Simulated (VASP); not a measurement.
**MgSnO2: geometry relaxation (part 4 of 4)**

The same run, continued: MgSnO2 (8 atoms in the cell); Kohn-Sham DFT of a periodic cell, PBE, VASP PAW PBE potentials, recommended, no spin polarisation (VASP 6.6.1); cutoff 520 eV, 3×5×4 k-mesh, Gaussian smearing of 0.05 eV. The structure was built on a prototype by a generator; it need not be a known phase.

Geometry of the input (Å; fractional positions):
```
7.7211  -0.0503  -0.0121
-0.0252  3.8655  -0.0480
-0.0081  -0.0643  5.2875
Mg 0.9930  0.9969  0.9316
Mg 0.5160  0.0260  0.8823
Sn 0.2439  0.4772  0.1850
Sn 0.7525  0.5061  0.2375
O  0.2507  0.0001  0.0009
O  0.7616  0.0074  0.9588
O  0.9950  0.4542  0.9999
O  0.4926  0.4683  0.9988
```

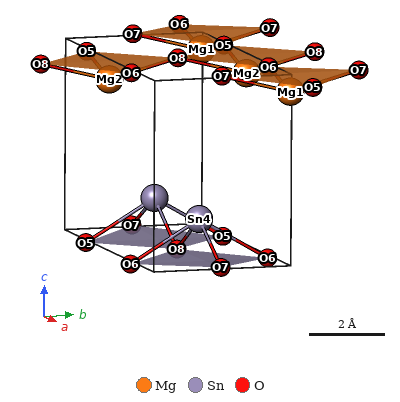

**Figure 1.** The geometry at step 10, counting from 0 (polyhedral view of the cell of the calculation, seen slightly off an axis; polyhedra are completed across the faces of the cell; atoms are numbered from 1 in the order of the input).

Trajectory as extended XYZ (Å, eV, eV/Å), 21 frames, from step=0 to step=20
```
8
Lattice="7.7211 -0.0503 -0.0121 -0.0252 3.8655 -0.0480 -0.0081 -0.0643 5.2875" Properties=species:S:1:pos:R:3:forces:R:3 step=0 energy=-43.14572
Mg    7.6341    3.7435    4.8660    2.2437  -2.7152  -1.1905
Mg    3.9766    0.0177    4.6579   -0.8586  -2.5508   0.0637
Sn    1.8698    1.8205    0.9524    0.7619   0.9844   1.6035
Sn    5.7953    1.9033    1.2223   -0.3703  -0.1406  -2.2724
O     1.9359   -0.0123    0.0018   -0.0623  -1.2800  -0.9361
O     5.8721   -0.0715    5.0600   -2.6249  -0.7831   1.5193
O     7.6630    1.6414    5.2531   -0.1353   3.6166   0.7098
O     3.7836    1.7213    5.2529    1.0458   2.8685   0.5027
8
Lattice="7.9817 -0.0008 0.0067 -0.0002 4.0290 0.0305 0.0047 0.0399 5.2456" Properties=species:S:1:pos:R:3:forces:R:3 step=1 energy=-44.12408
Mg    0.0589    3.9165    4.8578   -0.7809   1.4061  -0.1239
Mg    4.0792    4.0399    4.6635   -0.9273   0.2208   0.9291
Sn    1.9862    1.9812    1.0645    0.5264  -0.1260  -0.1420
Sn    5.9884    2.0386    1.1572   -0.4118  -0.1539  -1.3445
O     2.0022    4.0038    5.2365    0.2673   0.2889  -0.0946
O     5.9519    4.0575    5.1368    1.0989  -0.0836   0.8099
O     7.9363    2.0117    0.0574    0.1992  -1.1181   0.1667
O     3.9850    2.0315    0.0385    0.0281  -0.4342  -0.2007
8
Lattice="7.8966 -0.0170 0.0006 -0.0083 3.9756 0.0049 0.0005 0.0059 5.2593" Properties=species:S:1:pos:R:3:forces:R:3 step=2 energy=-44.26794
Mg    0.0116    3.8758    4.8642   -0.2871   0.5926  -0.2584
Mg    4.0456    0.0126    4.6409   -0.9890  -0.2657   0.8439
Sn    1.9484    1.9291    1.0280    0.5910   0.0157   0.3287
Sn    5.9252    1.9941    1.1785   -0.4147  -0.1541  -1.6671
O     1.9697    3.9332    5.2380    0.1682   0.0107  -0.2901
O     5.9255   -0.0042    5.0910    0.4677  -0.2671   1.0393
O     7.8498    1.9126    0.0277    0.0815  -0.1438   0.1696
O     3.9221    1.9519    0.0149    0.3823   0.2115  -0.1658
8
Lattice="7.8249 0.0047 0.0388 0.0025 3.8942 0.0104 0.0260 0.0132 5.1881" Properties=species:S:1:pos:R:3:forces:R:3 step=3 energy=-44.58122
Mg    0.0467    3.8126    4.7850   -0.1795   0.7534  -0.3773
Mg    3.9845    3.8964    4.6457   -0.3281   0.0964   0.2829
Sn    1.9722    1.9032    1.0510    0.1242  -0.0400   0.5325
Sn    5.8613    1.9631    1.1057   -0.2372  -0.1961  -0.0549
O     1.9948    3.8579    5.1635    0.1442   0.1722  -0.2421
O     5.9036    3.8966    5.1169    0.0167  -0.0417   0.3412
O     7.7868    1.9108    0.0801    0.4286  -0.4552  -0.0842
O     3.9156    1.9498    0.0324    0.0312  -0.2891  -0.3981
8
Lattice="7.8155 0.0076 0.0438 0.0040 3.8835 0.0111 0.0294 0.0141 5.1788" Properties=species:S:1:pos:R:3:forces:R:3 step=4 energy=-44.58629
Mg    0.0513    3.8043    4.7746   -0.1636   0.7791  -0.3950
Mg    3.9776    3.8843    4.6457   -0.2296   0.1748   0.1951
Sn    1.9753    1.8998    1.0540    0.0640  -0.0562   0.5679
Sn    5.8529    1.9590    1.0961   -0.2141  -0.2217   0.1878
O     1.9981    3.8480    5.1537    0.1286   0.1961  -0.2342
O     5.9018    3.8869    5.1196   -0.0342  -0.0015   0.2214
O     7.7785    1.9106    0.0869    0.4780  -0.4980  -0.1114
O     3.9147    1.9495    0.0347   -0.0292  -0.3727  -0.4317
8
Lattice="7.8780 0.0058 0.0591 0.0032 3.8711 -0.0043 0.0397 -0.0065 5.1895" Properties=species:S:1:pos:R:3:forces:R:3 step=5 energy=-44.66071
Mg    0.0528    3.8113    4.7469    0.0435   0.0215  -0.1430
Mg    3.9963    3.8549    4.6646    0.0276  -0.0065   0.1200
Sn    2.0025    1.8879    1.0841   -0.0722   0.0550  -0.0308
Sn    5.8869    1.9354    1.0919   -0.0054  -0.1114   0.1925
O     2.0308    3.8225    5.1380   -0.0559   0.0629   0.0154
O     5.9575    3.8493    5.1483   -0.1367  -0.0528   0.0184
O     7.8632    1.8830    0.0922    0.2747   0.2153   0.0317
O     3.9889    1.9245    5.2032   -0.0756  -0.1840  -0.2042
8
Lattice="7.8842 0.0056 0.0606 0.0031 3.8698 -0.0059 0.0407 -0.0086 5.1905" Properties=species:S:1:pos:R:3:forces:R:3 step=6 energy=-44.66139
Mg    0.0529    3.8120    4.7442    0.0618  -0.0564  -0.1217
Mg    3.9982    3.8519    4.6665    0.0521  -0.0263   0.1105
Sn    2.0052    1.8867    1.0871   -0.0877   0.0625  -0.0919
Sn    5.8903    1.9331    1.0915    0.0145  -0.0985   0.1948
O     2.0341    3.8199    5.1365   -0.0709   0.0531   0.0408
O     5.9631    3.8455    5.1512   -0.1454  -0.0548   0.0004
O     7.8717    1.8802    0.0927    0.2554   0.2840   0.0483
O     3.9934    1.9206    5.2022   -0.0798  -0.1637  -0.1812
8
Lattice="7.8827 -0.0003 0.0605 0.0003 3.8627 -0.0069 0.0406 -0.0100 5.1984" Properties=species:S:1:pos:R:3:forces:R:3 step=7 energy=-44.67346
Mg    0.0522    3.8048    4.7423    0.0186   0.0326  -0.0782
Mg    3.9948    3.8396    4.6794   -0.0210  -0.1052   0.0577
Sn    2.0002    1.8843    1.0870   -0.0466   0.0632  -0.0829
Sn    5.8869    1.9190    1.1007    0.0015  -0.0606   0.0317
O     2.0281    3.8132    5.1436   -0.0335   0.0255   0.0461
O     5.9520    3.8296    5.1601    0.0244  -0.0391   0.0312
O     0.0004    1.8826    0.0336    0.0754   0.1147   0.0591
O     3.9877    1.9038    5.1988   -0.0189  -0.0310  -0.0649
8
Lattice="7.8819 -0.0032 0.0604 -0.0011 3.8592 -0.0075 0.0405 -0.0107 5.2023" Properties=species:S:1:pos:R:3:forces:R:3 step=8 energy=-44.67520
Mg    0.0518    3.8012    4.7414   -0.0028   0.0763  -0.0591
Mg    3.9931    3.8335    4.6858   -0.0600  -0.1482   0.0308
Sn    1.9977    1.8831    1.0869   -0.0245   0.0632  -0.0789
Sn    5.8852    1.9121    1.1052   -0.0003  -0.0439  -0.0393
O     2.0251    3.8099    5.1472   -0.0150   0.0185   0.0485
O     5.9465    3.8218    5.1644    0.1085  -0.0279   0.0490
O     0.0068    1.8865    0.0344   -0.0146   0.0287   0.0620
O     3.9849    1.8955    5.1971    0.0087   0.0333  -0.0131
8
Lattice="7.8646 -0.0016 0.0632 -0.0004 3.8598 -0.0064 0.0422 -0.0092 5.2029" Properties=species:S:1:pos:R:3:forces:R:3 step=9 energy=-44.67851
Mg    0.0544    3.8074    4.7381    0.0078   0.0656  -0.0509
Mg    3.9837    3.8283    4.6920   -0.0035  -0.0453  -0.0035
Sn    1.9920    1.8881    1.0839   -0.0281   0.0409   0.0235
Sn    5.8729    1.9102    1.1078   -0.0001  -0.0355   0.0073
O     2.0218    3.8141    5.1522   -0.0091   0.0168   0.0172
O     5.9400    3.8229    5.1712    0.0424  -0.0088   0.0308
O     0.0098    1.8910    0.0386   -0.0314   0.0048   0.0060
O     3.9779    1.8977    5.1965    0.0220  -0.0385  -0.0305
8
Lattice="7.8579 -0.0009 0.0642 -0.0001 3.8600 -0.0060 0.0429 -0.0087 5.2032" Properties=species:S:1:pos:R:3:forces:R:3 step=10 energy=-44.67893
Mg    0.0555    3.8098    4.7369    0.0109   0.0619  -0.0464
Mg    3.9800    3.8262    4.6944    0.0170  -0.0048  -0.0173
Sn    1.9898    1.8900    1.0827   -0.0292   0.0330   0.0603
Sn    5.8681    1.9095    1.1088    0.0027  -0.0353   0.0196
O     2.0206    3.8157    5.1541   -0.0097   0.0187   0.0093
O     5.9374    3.8234    5.1739    0.0211  -0.0013   0.0230
O     0.0109    1.8928    0.0403   -0.0399  -0.0028  -0.0108
O     3.9752    1.8986    5.1962    0.0270  -0.0693  -0.0379
8
Lattice="7.8588 0.0004 0.0671 0.0006 3.8702 -0.0063 0.0447 -0.0092 5.2099" Properties=species:S:1:pos:R:3:forces:R:3 step=11 energy=-44.68052
Mg    0.0586    3.8251    4.7374    0.0049   0.0077   0.0114
Mg    3.9821    3.8320    4.7023    0.0435   0.0116   0.0204
Sn    1.9881    1.8992    1.0857   -0.0123   0.0249  -0.0141
Sn    5.8695    1.9115    1.1132   -0.0008  -0.0197  -0.0344
O     2.0220    3.8276    5.1630   -0.0024   0.0055   0.0284
O     5.9439    3.8327    5.1852   -0.0184  -0.0058   0.0373
O     0.0104    1.8998    0.0416   -0.0238   0.0225  -0.0296
O     3.9792    1.8997    5.2003    0.0094  -0.0467  -0.0195
8
Lattice="7.8589 0.0006 0.0675 0.0007 3.8719 -0.0064 0.0450 -0.0092 5.2110" Properties=species:S:1:pos:R:3:forces:R:3 step=12 energy=-44.68052
Mg    0.0591    3.8276    4.7375    0.0036  -0.0007   0.0199
Mg    3.9825    3.8330    4.7036    0.0483   0.0150   0.0245
Sn    1.9878    1.9007    1.0862   -0.0108   0.0255  -0.0183
Sn    5.8697    1.9118    1.1139   -0.0027  -0.0209  -0.0374
O     2.0222    3.8295    5.1645   -0.0005   0.0042   0.0275
O     5.9450    3.8343    5.1871   -0.0239  -0.0063   0.0372
O     0.0104    1.9010    0.0418   -0.0208   0.0266  -0.0346
O     3.9798    1.8999    5.2010    0.0069  -0.0433  -0.0188
8
Lattice="7.8477 0.0006 0.0712 0.0007 3.8735 -0.0070 0.0473 -0.0101 5.2149" Properties=species:S:1:pos:R:3:forces:R:3 step=13 energy=-44.68133
Mg    0.0620    3.8325    4.7377   -0.0063  -0.0231   0.0257
Mg    3.9812    3.8314    4.7102    0.0316  -0.0109   0.0105
Sn    1.9828    1.9056    1.0872    0.0031   0.0101  -0.0092
Sn    5.8617    1.9084    1.1156   -0.0115   0.0056  -0.0037
O     2.0207    3.8319    5.1715    0.0137  -0.0078   0.0212
O     5.9398    3.8338    5.1972   -0.0211  -0.0104   0.0247
O     0.0086    1.9048    0.0405   -0.0006   0.0191  -0.0577
O     3.9778    1.8944    5.2025   -0.0089   0.0175  -0.0115
8
Lattice="7.8448 0.0006 0.0721 0.0007 3.8739 -0.0072 0.0479 -0.0103 5.2159" Properties=species:S:1:pos:R:3:forces:R:3 step=14 energy=-44.68139
Mg    0.0627    3.8338    4.7378   -0.0094  -0.0294   0.0263
Mg    3.9809    3.8310    4.7119    0.0264  -0.0169   0.0061
Sn    1.9816    1.9069    1.0875    0.0085   0.0033  -0.0054
Sn    5.8596    1.9075    1.1161   -0.0105   0.0124   0.0058
O     2.0203    3.8325    5.1734    0.0166  -0.0095   0.0201
O     5.9385    3.8336    5.1998   -0.0217  -0.0106   0.0209
O     0.0081    1.9058    0.0401    0.0039   0.0182  -0.0633
O     3.9773    1.8930    5.2029   -0.0138   0.0325  -0.0105
8
Lattice="7.8395 -0.0008 0.0765 0.0000 3.8712 -0.0070 0.0508 -0.0101 5.2168" Properties=species:S:1:pos:R:3:forces:R:3 step=15 energy=-44.68189
Mg    0.0642    3.8302    4.7399    0.0066   0.0013   0.0067
Mg    3.9822    3.8264    4.7158    0.0052   0.0137  -0.0109
Sn    1.9805    1.9062    1.0885   -0.0092  -0.0082   0.0061
Sn    5.8553    1.9052    1.1197   -0.0030   0.0039   0.0104
O     2.0220    3.8294    5.1773    0.0095   0.0030   0.0128
O     5.9355    3.8293    5.2063   -0.0064   0.0015   0.0174
O     0.0077    1.9061    0.0362   -0.0012  -0.0165  -0.0416
O     3.9766    1.8922    5.2047   -0.0016   0.0013  -0.0008
8
Lattice="7.8390 -0.0009 0.0769 -0.0000 3.8710 -0.0070 0.0510 -0.0101 5.2169" Properties=species:S:1:pos:R:3:forces:R:3 step=16 energy=-44.68190
Mg    0.0644    3.8299    4.7401    0.0077   0.0040   0.0046
Mg    3.9823    3.8260    4.7161    0.0035   0.0160  -0.0129
Sn    1.9804    1.9062    1.0886   -0.0103  -0.0078   0.0074
Sn    5.8549    1.9050    1.1201   -0.0014   0.0034   0.0120
O     2.0222    3.8292    5.1777    0.0090   0.0039   0.0119
O     5.9353    3.8289    5.2068   -0.0041   0.0024   0.0169
O     0.0077    1.9061    0.0359   -0.0026  -0.0198  -0.0406
O     3.9765    1.8921    5.2049   -0.0018  -0.0021   0.0007
8
Lattice="7.8381 -0.0011 0.0776 -0.0002 3.8705 -0.0070 0.0515 -0.0101 5.2170" Properties=species:S:1:pos:R:3:forces:R:3 step=17 energy=-44.68191
Mg    0.0646    3.8293    4.7405    0.0104   0.0096   0.0017
Mg    3.9825    3.8252    4.7168   -0.0001   0.0213  -0.0154
Sn    1.9803    1.9061    1.0887   -0.0122  -0.0123   0.0098
Sn    5.8542    1.9046    1.1207    0.0000   0.0032   0.0125
O     2.0225    3.8286    5.1784    0.0081   0.0055   0.0128
O     5.9348    3.8281    5.2079   -0.0009   0.0038   0.0171
O     0.0076    1.9062    0.0352   -0.0044  -0.0246  -0.0400
O     3.9764    1.8920    5.2052   -0.0009  -0.0064   0.0015
8
Lattice="7.8393 -0.0014 0.0823 -0.0003 3.8719 -0.0075 0.0546 -0.0108 5.2194" Properties=species:S:1:pos:R:3:forces:R:3 step=18 energy=-44.68222
Mg    0.0674    3.8298    4.7428    0.0193   0.0118   0.0041
Mg    3.9869    3.8256    4.7207   -0.0075   0.0241  -0.0045
Sn    1.9808    1.9068    1.0902   -0.0102  -0.0040  -0.0099
Sn    5.8552    1.9051    1.1248   -0.0067  -0.0001  -0.0125
O     2.0264    3.8293    5.1828   -0.0042   0.0061   0.0145
O     5.9379    3.8283    5.2149    0.0058   0.0063   0.0206
O     0.0073    1.9071    0.0313   -0.0045  -0.0306  -0.0211
O     3.9796    1.8922    5.2089    0.0081  -0.0135   0.0088
8
Lattice="7.8406 -0.0017 0.0874 -0.0004 3.8736 -0.0081 0.0580 -0.0116 5.2220" Properties=species:S:1:pos:R:3:forces:R:3 step=19 energy=-44.68238
Mg    0.0704    3.8303    4.7454    0.0294   0.0153   0.0053
Mg    3.9917    3.8262    4.7250   -0.0151   0.0277   0.0064
Sn    1.9813    1.9075    1.0919   -0.0163  -0.0041  -0.0296
Sn    5.8564    1.9056    1.1294   -0.0122   0.0015  -0.0370
O     2.0308    3.8300    5.1877   -0.0119   0.0069   0.0150
O     5.9413    3.8284    5.2227    0.0149   0.0121   0.0248
O     0.0071    1.9081    0.0270   -0.0059  -0.0386  -0.0012
O     3.9831    1.8924    5.2130    0.0170  -0.0208   0.0163
8
Lattice="7.8383 -0.0007 0.0917 0.0000 3.8766 -0.0095 0.0608 -0.0134 5.2231" Properties=species:S:1:pos:R:3:forces:R:3 step=20 energy=-44.68278
Mg    0.0747    3.8321    4.7458    0.0214  -0.0099  -0.0007
Mg    3.9938    3.8290    4.7270   -0.0040   0.0022   0.0090
Sn    1.9807    1.9089    1.0914   -0.0252   0.0067  -0.0092
Sn    5.8547    1.9076    1.1310   -0.0127   0.0088  -0.0109
O     2.0335    3.8318    5.1901   -0.0044  -0.0014   0.0098
O     5.9430    3.8306    5.2279    0.0136   0.0023   0.0127
O     0.0070    1.9082    0.0239    0.0002  -0.0102  -0.0085
O     3.9854    1.8921    5.2157    0.0111   0.0015  -0.0022
```

The PBE cell relaxation behind this (8 atoms in its input) took 12 min of wall time on 2 MPI ranks of Intel Xeon Platinum 8259CL (Skylake/Cascade Lake). Launch command: `mpirun -np 2 vasp_std > vasp.out`. The host was shared with other jobs.

Follow-up:

There is a warning in the output of the VASP run above:

```
You have a (more or less) 'small supercell' and for smaller cells
it is recommended to use the reciprocal-space projection scheme!
The real-space optimization is not efficient for small cells and it
is also less accurate ...
Therefore, set LREAL=.FALSE. in the INCAR file.
```

LREAL = Auto evaluates the projectors on a real-space grid. That approximation is meant to save time in large cells, and LREAL = .FALSE. avoids its error.

The run was repeated with this line in the INCAR, and nothing else changed:

```
LREAL = .FALSE.
```

The warning no longer appears.

|  | first run | second run |
| --- | --- | --- |
| energy per atom, σ → 0 (eV) | -5.5853 | -5.6602 |
| relaxed volume per atom (Å³) | 19.84 | 17.39 |
| gap on the k mesh (eV) | 1.70 | 1.87 |

The two relaxations end in noticeably different cells, so the difference may come largely from reaching another minimum, and not from the setting alone. The second run's values belong to that other cell.

Both runs used VASP 6.6.1, the later one in a build with local bug fixes that don't change this comparison. The second took 49 min on one core of an Intel Xeon 6975P-C, on a shared host.
